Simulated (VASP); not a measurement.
**Run report: Al3GaO6, band-structure run (part 1 of 2)**

The run: band-structure run of Al3GaO6 (10 atoms in the cell). Method and program: Kohn-Sham DFT of a periodic cell, LDA, VASP PAW LDA potentials, recommended, no spin polarisation (VASP 6.6.1).

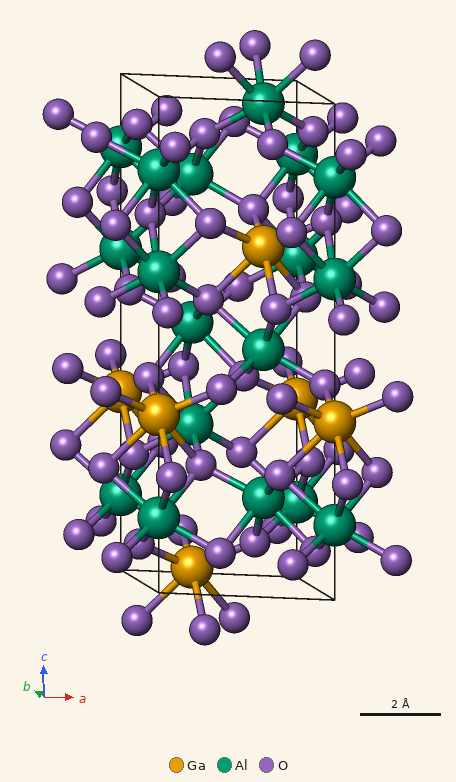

Figure 1. The structure as given in the input (ball-and-stick view of the cell 3 times as large as that of the calculation, set on its symmetry axes, seen slightly off an axis; bonded neighbours outside the cell are drawn too). Near neighbours in the crystal (not all of them lie inside the picture): Ga has 6 O at 1.84 to 2.01 Å; Al has 6 O at 1.79 to 1.89 Å; O has 3 Al at 1.79 to 1.89 Å and 1 Ga at 1.84 to 2.01 Å.

Summary:

- outcome: converged
- space group (tolerance 0.01 Å): R3 (146)
- electrons treated: 58
- free energy: −79.6876 eV
- Fermi energy of the self-consistent step: 6.944 eV
- gap on the k-point mesh: 6.26 eV
- gap on the band path: 6.21 eV
- pressure: −22.83 GPa
- largest force (length of the vector): 0.155 eV/Å
- hardware: 4 threads of Intel Xeon (Sapphire Rapids), 176 GiB of memory available, shared host
- wall time: 31 s (CPU time 2 min)
- peak memory: 0.14 GiB

Notes:

The cell is under a tension of 23 GPa at this level, so it is not at its volume of zero pressure.

INCAR:
```
ALGO = Normal
EDIFF = 1E-7
ENCUT = 300
ISIF = 2
ISMEAR = 0
KPAR = 4
LASPH = T
LCHARG = F
LREAL = F
LWAVE = F
NBANDS = 40
NELM = 60
PREC = Accurate
SIGMA = 0.02
```

KPOINTS:
```
k-points
0
Gamma
  3 3 3
```

KPOINTS_OPT:
```
path GLB1,BZGX,QFP1Z,LP
10
line-mode
reciprocal
 0.0000000000  0.0000000000  0.0000000000  G
 0.0000000000 -0.5000000000  0.0000000000  L

 0.0000000000 -0.5000000000  0.0000000000  L
 0.4675393899 -0.2662303051  0.2337696949  B1

 0.2662303051 -0.2662303051  0.5000000000  B
 0.0000000000  0.0000000000  0.5000000000  Z

 0.0000000000  0.0000000000  0.5000000000  Z
 0.0000000000  0.0000000000  0.0000000000  G

 0.0000000000  0.0000000000  0.0000000000  G
 0.3668848475 -0.3668848475  0.0000000000  X

 0.3668848475 -0.2662303051  0.3668848475  Q
 0.5000000000  0.0000000000  0.5000000000  F

 0.5000000000  0.0000000000  0.5000000000  F
 0.3993454576  0.0000000000  0.6331151525  P1

 0.3993454576  0.0000000000  0.6331151525  P1
 0.0000000000  0.0000000000  0.5000000000  Z

 0.0000000000 -0.5000000000  0.0000000000  L
 0.0000000000 -0.3993454576  0.3668848475  P
```

POSCAR:
```
Al3GaO6                                 
1.0
   -2.3174319249      4.0139099470      0.0000000003
   -4.6348639508      0.0000000533      0.0000000002
   -2.3174319556      1.3379699971      4.1723266169
  Ga              Al              O             
     1     3     6
Direct
     0.3589654068519608    0.3589654068523722    0.9231037794421783
     0.1510955314380389    0.1510955314380218    0.5467134056859573
     0.8525475173400988    0.8525475173402034    0.4423574479792153
     0.6470036462572158    0.6470036462571339    0.0589890612287331
     0.2525276969554964    0.5554006395295522    0.2586231336870596
     0.4414033905965059    0.0396408441589777    0.7509889682001505
     0.5554006395315980    0.9334485298302565    0.2586231336866540
     0.9334485298290747    0.2525276969546737    0.2586231336857607
     0.0396408441527516    0.7679667970427956    0.7509889682002907
     0.7679667970472596    0.4414033905960132    0.7509889682040006
```

Launch command:
```bash
cat potpaw_LDA.64/Ga_d/POTCAR potpaw_LDA.64/Al/POTCAR potpaw_LDA.64/O/POTCAR > POTCAR
mpirun -np 4 vasp_std > vasp.out
```

OSZICAR:
```
N       E                     dE             d eps       ncg     rms          rms(c)
DAV:   1     0.386682012012E+03    0.38668E+03   -0.20465E+04   568   0.138E+03
DAV:   2    -0.423303461576E+02   -0.42901E+03   -0.39835E+03   568   0.416E+02
DAV:   3    -0.860867922191E+02   -0.43756E+02   -0.43445E+02   560   0.114E+02
DAV:   4    -0.873034400844E+02   -0.12166E+01   -0.12142E+01   624   0.214E+01
DAV:   5    -0.873260011412E+02   -0.22561E-01   -0.22557E-01   568   0.274E+00    0.167E+01
DAV:   6    -0.800857938092E+02    0.72402E+01   -0.18042E+01   760   0.568E+01    0.673E+00
DAV:   7    -0.798211397326E+02    0.26465E+00   -0.20988E+00   608   0.770E+00    0.374E+00
DAV:   8    -0.797014698228E+02    0.11967E+00   -0.31894E-01   624   0.377E+00    0.720E-01
DAV:   9    -0.796874826024E+02    0.13987E-01   -0.62242E-02   760   0.271E+00    0.210E-01
DAV:  10    -0.796875839304E+02   -0.10133E-03   -0.47040E-03   584   0.408E-01    0.923E-02
[... 130 further cycles ...]
DAV:   9    -0.282282107687E+03   -0.66340E-08      440
       N       E                     dE             ncg
DAV:   1     0.240474783748E+04   -0.52314E+04      584
DAV:   2    -0.784133731755E+00   -0.24055E+04      536
DAV:   3    -0.275143486480E+03   -0.27436E+03      576
DAV:   4    -0.282578744629E+03   -0.74353E+01      608
DAV:   5    -0.282724195078E+03   -0.14545E+00      584
DAV:   6    -0.282730837039E+03   -0.66420E-02      752
DAV:   7    -0.282730895184E+03   -0.58144E-04      608
DAV:   8    -0.282730895628E+03   -0.44414E-06      680
DAV:   9    -0.282730895637E+03   -0.88459E-08      448
```

Parts of OUTCAR:
```
EDIFF = 1E-7
   ENCUT = 300
   ISIF = 2
   ISMEAR = 0
   LASPH = T
   LREAL = F
   NELM = 60
   PREC = Accurate

 ion  position               nearest neighbor table
   1  0.359  0.359  0.923-  10 1.84   9 1.84   6 1.84   5 2.01   7 2.01   8 2.01   2 2.60   4 2.74
                             4 2.74   4 2.74   2 3.10   2 3.10   2 3.10
   2  0.151  0.151  0.547-   6 1.79  10 1.79   9 1.79   8 1.88   7 1.88   5 1.88   1 2.60   3 2.71
                             3 2.71   3 2.71   1 3.10   1 3.10   1 3.10   4 3.36   4 3.36   4 3.36
   3  0.853  0.853  0.442-   7 1.79   5 1.79   8 1.79   9 1.89   6 1.89  10 1.89   4 2.57   2 2.71
                             2 2.71   2 2.71   4 3.12   4 3.12   4 3.12
   4  0.647  0.647  0.059-   5 1.79   8 1.79   7 1.79   6 1.89  10 1.89   9 1.89   3 2.57   1 2.74
                             1 2.74   1 2.74   3 3.12   3 3.12   3 3.12   2 3.36   2 3.36   2 3.36
   5  0.253  0.555  0.259-   4 1.79   3 1.79   2 1.88   1 2.01
   6  0.441  0.040  0.751-   2 1.79   1 1.84   4 1.89   3 1.89
   7  0.555  0.933  0.259-   4 1.79   3 1.79   2 1.88   1 2.01
   8  0.933  0.253  0.259-   4 1.79   3 1.79   2 1.88   1 2.01
   9  0.040  0.768  0.751-   2 1.79   1 1.84   4 1.89   3 1.89
  10  0.768  0.441  0.751-   2 1.79   1 1.84   4 1.89   3 1.89

  LATTYP: Found a trigonal (rhomboedric) cell.
 ALAT       =     4.9567089900
 COS(alpha) =     0.5628231655

  Lattice vectors:

 A1 = (  -0.0000000307,  -2.6759399499,   4.1723266166)
 A2 = (   2.3174319952,   1.3379699438,   4.1723266167)
 A3 = (  -2.3174319556,   1.3379699971,   4.1723266169)

Analysis of symmetry for initial positions (statically):
=====================================================================
 Subroutine PRICEL returns:
 Original cell was already a primitive cell.

 Routine SETGRP: Setting up the symmetry group for a
 trigonal (rhombohedral) supercell.

 Subroutine GETGRP returns: Found  3 space group operations
 (whereof  3 operations were pure point group operations)
 out of a pool of 12 trial point group operations.

The static configuration has the point symmetry C_3 .

Analysis of symmetry for dynamics (positions and initial velocities):
=====================================================================
 Subroutine PRICEL returns:
 Original cell was already a primitive cell.

 Routine SETGRP: Setting up the symmetry group for a
 trigonal (rhombohedral) supercell.

 Subroutine GETGRP returns: Found  3 space group operations
 (whereof  3 operations were pure point group operations)
 out of a pool of 12 trial point group operations.

The dynamic configuration has the point symmetry C_3 .

 Subroutine INISYM returns: Found  3 space group operations
 (whereof  3 operations are pure point group operations),
 and found     1 'primitive' translations

----------------------------------------------------------------------------------------

                                     Primitive cell

  volume of cell :      77.6217

  direct lattice vectors                    reciprocal lattice vectors
    -2.317431925  4.013909947  0.000000000     0.000000003  0.249133643 -0.079891476
    -4.634863951  0.000000053  0.000000000    -0.215756065 -0.124566819 -0.079891476
    -2.317431956  1.337969997  4.172326617     0.000000000 -0.000000000  0.239674429

  length of vectors
     4.634863945  4.634863951  4.956708987     0.261629929  0.261629929  0.239674429

  position of ions in fractional coordinates (direct lattice)
     0.358965407  0.358965407  0.923103779
     0.151095531  0.151095531  0.546713406
     0.852547517  0.852547517  0.442357448
     0.647003646  0.647003646  0.058989061
     0.252527697  0.555400640  0.258623134
     0.441403391  0.039640844  0.750988968
     0.555400640  0.933448530  0.258623134
     0.933448530  0.252527697  0.258623134
     0.039640844  0.767966797  0.750988968
     0.767966797  0.441403391  0.750988968

  ion indices of the primitive-cell ions
   primitive index   ion index
                 1           1
                 2           2
                 3           3
                 4           4
                 5           5
                 6           6
                 7           7
                 8           8
                 9           9
                10          10

----------------------------------------------------------------------------------------

 KPOINTS: k-points

Automatic generation of k-mesh.
 Grid dimensions read from file:
 generate k-points for:    3    3    3

 Generating k-lattice:

  Cartesian coordinates                     Fractional coordinates (reciprocal lattice)
     0.000000001  0.083044548 -0.026630492     0.333333333 -0.000000000  0.000000000
    -0.071918688 -0.041522273 -0.026630492    -0.000000000  0.333333333 -0.000000000
     0.000000000 -0.000000000  0.079891476     0.000000000  0.000000000  0.333333333

  Length of vectors
     0.087209976  0.087209976  0.079891476

  Shift w.r.t. Gamma in fractional coordinates (k-lattice)
     0.000000000  0.000000000  0.000000000

 Subroutine IBZKPT returns following result:
 ===========================================

 Found      6 irreducible k-points:

 Following reciprocal coordinates:
            Coordinates               Weight
  0.000000  0.000000  0.000000      1.000000
  0.333333 -0.000000 -0.000000      6.000000
  0.333333  0.333333 -0.000000      6.000000
 -0.333333  0.333333  0.000000      6.000000
  0.000000  0.000000  0.333333      2.000000
 -0.333333 -0.000000  0.333333      6.000000
   k-points           NKPTS =      6   k-points in BZ     NKDIM =      6   number of bands    NBANDS=     40
   number of dos      NEDOS =    301   number of ions     NIONS =     10
   total plane-waves  NPLWV =  21952
   dimension x,y,z NGX =    28 NGY =   28 NGZ =   28
   dimension x,y,z NGXF=    56 NGYF=   56 NGZF=   56
   ions per type =               1   3   6
   NGX,Y,Z   is equivalent  to a cutoff of  10.04, 10.04,  9.39 a.u.
   NGXF,Y,Z  is equivalent  to a cutoff of  20.09, 20.09, 18.78 a.u.
 SYSTEM =  unknown system
   PREC   = accura    normal or accurate (medium, high low for compatibility)
   ISTART =      0    job   : 0-new  1-cont  2-samecut
   ICHARG =      2    charge: 1-file 2-atom 10-const
   ISPIN  =      1    spin polarized calculation?
   LNONCOLLINEAR =      F non collinear calculations
   LSORBIT =      F    spin-orbit coupling
   LASPH  =      T    aspherical Exc in radial PAW
   ENCUT  =  300.0 eV  22.05 Ry    4.70 a.u.   6.55  6.55  7.00*2*pi/ulx,y,z
   NELM   =     60;   NELMIN=  2; NELMDL= -5     # of ELM steps
   EDIFF  = 0.1E-06   stopping-criterion for ELM
   LREAL  =      F    real-space projection
   EDIFFG = 0.1E-05   stopping-criterion for IOM
   NSW    =      0    number of steps for IOM
   IBRION =     -1    ionic relax: 0-MD 1-quasi-New 2-CG
   NFREE  =      0    steps in history (QN), initial steepest desc. (CG)
   ISIF   =      2    stress and relaxation
   ISYM   =      2    0-nonsym 1-usesym 2-fastsym
   POTIM  = 0.5000    time-step for ionic-motion
   TEBEG  =    0.0;   TEEND  =   0.0 temperature during run
   PSTRESS=    0.0 pullay stress
   NELECT =      58.0000    total number of electrons
   NUPDOWN=      -1.0000    fix difference up-down
   EMIN   =  10.00;   EMAX   =-10.00  energy-range for DOS
   EFERMI =   0.00;   METHOD = LEGACY
   ISMEAR =     0;   SIGMA  =   0.02  broadening in eV -4-tet -1-fermi 0-gaus
   EFERMI_NEDOS =   21; number of points for ismear=-14 and -15
   IALGO  =     38    algorithm
   IMIX   =      4    mixing-type and parameters
     AMIX     =   0.40;   BMIX     =  1.00
     AMIX_MAG =   1.60;   BMIX_MAG =  1.00
  volume/ion in A,a.u.               =       7.76        52.38
  Fermi-wavevector in a.u.,A,eV,Ry     =   1.485559  2.807299 30.026494  2.206885
  Thomas-Fermi vector in A             =   2.598955
   LORBIT       =      0    0 simple, 1 ext, 2 COOP (PROOUT), +10 PAW based schemes
   GGA     = CA    functional components
   LHFCALC =     F    Hartree Fock is set to
   AEXX    =    0.0000 exact exchange contribution
   IVDW    =     0    specifies the selected vdW correction
   LEPSILON=     F    determine dielectric tensor
   LRPA    =     F    only Hartree local field effects (RPA)
 non-spin polarized calculation
 Gauss-broadening in eV      SIGMA  =   0.02
  energy-cutoff  :      300.00
  volume of cell :       77.62
 maximum number of plane-waves:       933
 NGX is ok and might be reduce to    28
   NGX = 13   NGY = 13   NGZ = 13

 number of electron      58.0000009 magnetization

 Free energy of the ion-electron system (eV)
  ---------------------------------------------------
  ext. energy  EPLUGINS =         0.00000000
  ---------------------------------------------------
  free energy    TOTEN  =       -79.68755270 eV

  energy without entropy =      -79.68755270  energy(sigma->0) =      -79.68755270

 E-fermi :   6.9441     XC(G=0): -12.9833

 val. band max:        6.7843605667   @ k =   0.0000   0.0000   0.0000
 cond. band min:      13.0404012652   @ k =   0.0000   0.0000   0.0000
 fundamental gap:      6.2560406984
 Fermi energy:         6.9440687929
```

(Continued in part 2 of 2.)

Follow-up:

There is a fault in the input of the VASP run above. ENCUT = 300 eV lies below the default cutoff (ENMAX) of the O potential. An incomplete basis shows most in the stress, where it acts as a false pressure (Pulay stress), and so also in a relaxed cell. The usual choice for stresses is about 1.3 times the largest ENMAX.

The run was repeated with this line in the INCAR, all else as before:

```
ENCUT = 520
```

|  | first run | second run |
| --- | --- | --- |
| pressure (GPa) | -22.83 | 33.12 |
| gap on the k mesh (eV) | 6.26 | 6.29 |
| largest force on an atom (eV/Å) | 0.155 | 0.091 |

With the change the pressure rises by 55.95 GPa and the largest force falls by 0.064 eV/Å. As far as this setting goes, the second run's values are the better ones. The other settings and the input cell are as before, and weren't tested. The first pressure is no guide to how far the cell lies from equilibrium.

Both runs used VASP 6.6.1, the later one in a build with local bug fixes that don't change this comparison. The second took 222 s on one core of an Intel Xeon Platinum 8375C, on a shared host.
